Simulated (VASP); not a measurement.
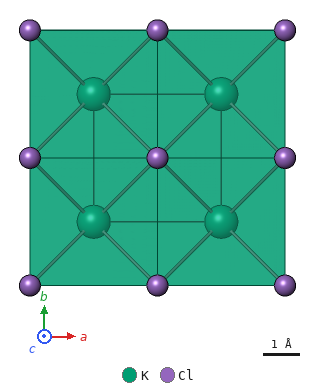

This is the input geometry for a relaxation of crystalline KCl (set up in Pm-3m). The picture is a polyhedral view of the cell of the calculation, seen along the c axis.

The run lets cell and atoms move.

The calculation used Kohn-Sham DFT of a periodic cell, LDA, VASP PAW LDA potentials, recommended (VASP 6.6.1).

Input
```
SYSTEM = KCl
PREC = Accurate
ENCUT = 250
EDIFF = 1E-7
ISMEAR = 0
SIGMA = 0.02
LREAL = .False.
LASPH = .True.
NELM = 100
ALGO = Normal
ISIF = 3
LWAVE = .False.
LCHARG = .False.
GGA = CA
IBRION = 2
NSW = 80
EDIFFG = -0.002
```

Run as
```bash
cat potpaw_LDA.64/K_sv/POTCAR potpaw_LDA.64/Cl/POTCAR > POTCAR
mpirun -np 1 vasp_std > vasp.out
```

The structure:
```xyz
2
Lattice="3.6340 0.0000 0.0000 0.0000 3.6340 0.0000 0.0000 0.0000 3.6340" Properties=species:S:1:pos:R:3 pbc="T T T"
K     0.0000    0.0000    0.0000
Cl    1.8170    1.8170    1.8170
```

What does the optimiser find from here?

Over 2 geometry steps the energy falls by 9.9 meV per cell of the calculation. All forces vanish by symmetry, so only the cell relaxes. The pressure goes from −1.61 to −0.01 GPa. No atom moves by more than 0.005 Å relative to the cell. The drawn cell changes as follows: a = b = c 3.634 → 3.585 Å (−1.3 %); the volume changes by −4.0 %. Near-neighbour distances that change, for instance: K–K 3.634 → 3.585 Å, Cl–K 3.147 → 3.105 Å. The space group stays Pm-3m (No. 221).

Step by step:

```json
{"step": "0", "E − E(0), meV/atom": "0.00", "pressure, GPa": "-1.61", "volume, Å³/atom": "23.995"}
{"step": "1", "E − E(0), meV/atom": "-4.86", "pressure, GPa": "-0.23", "volume, Å³/atom": "23.165"}
{"step": "2", "E − E(0), meV/atom": "-4.95", "pressure, GPa": "-0.01", "volume, Å³/atom": "23.044"}
```

After the run, drawn alike:

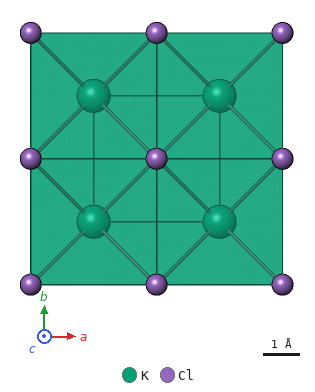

Run time: the LDA cell relaxation behind this (2 atoms in its input) took 6.1 s on one MPI rank of Intel Xeon 6975P-C (Granite Rapids). The host was shared with other jobs.

Follow-up:

There is a fault in the input of the VASP run above. ENCUT = 250 eV lies below the default cutoff (ENMAX) of the K_sv potential. An incomplete basis shows most in the stress, where it acts as a false pressure (Pulay stress), and so also in a relaxed cell. The usual choice for stresses is about 1.3 times the largest ENMAX.

The run was repeated with this line in the INCAR, all else as before:

```
ENCUT = 340
```

|  | first run | second run |
| --- | --- | --- |
| relaxed volume per atom (Å³) | 23.04 | 24.07 |
| relaxed length of the first cell vector (Å) | 3.585 | 3.638 |
| gap on the k mesh (eV) | 5.36 | 5.12 |

With the change the relaxed volume per atom grows by 1.03 Å³ (4.5 %) and the gap falls by 0.24 eV. As far as this setting goes, the second run's values are the better ones. The other settings and the input cell are as before, and weren't tested. The table's cell vectors are those of the input file, which needn't be the axes named or drawn above.

Both runs used VASP 6.6.1, the later one in a build with local bug fixes that don't change this comparison. The second took 12 s on one core of an Intel Xeon 6975P-C, on a shared host.
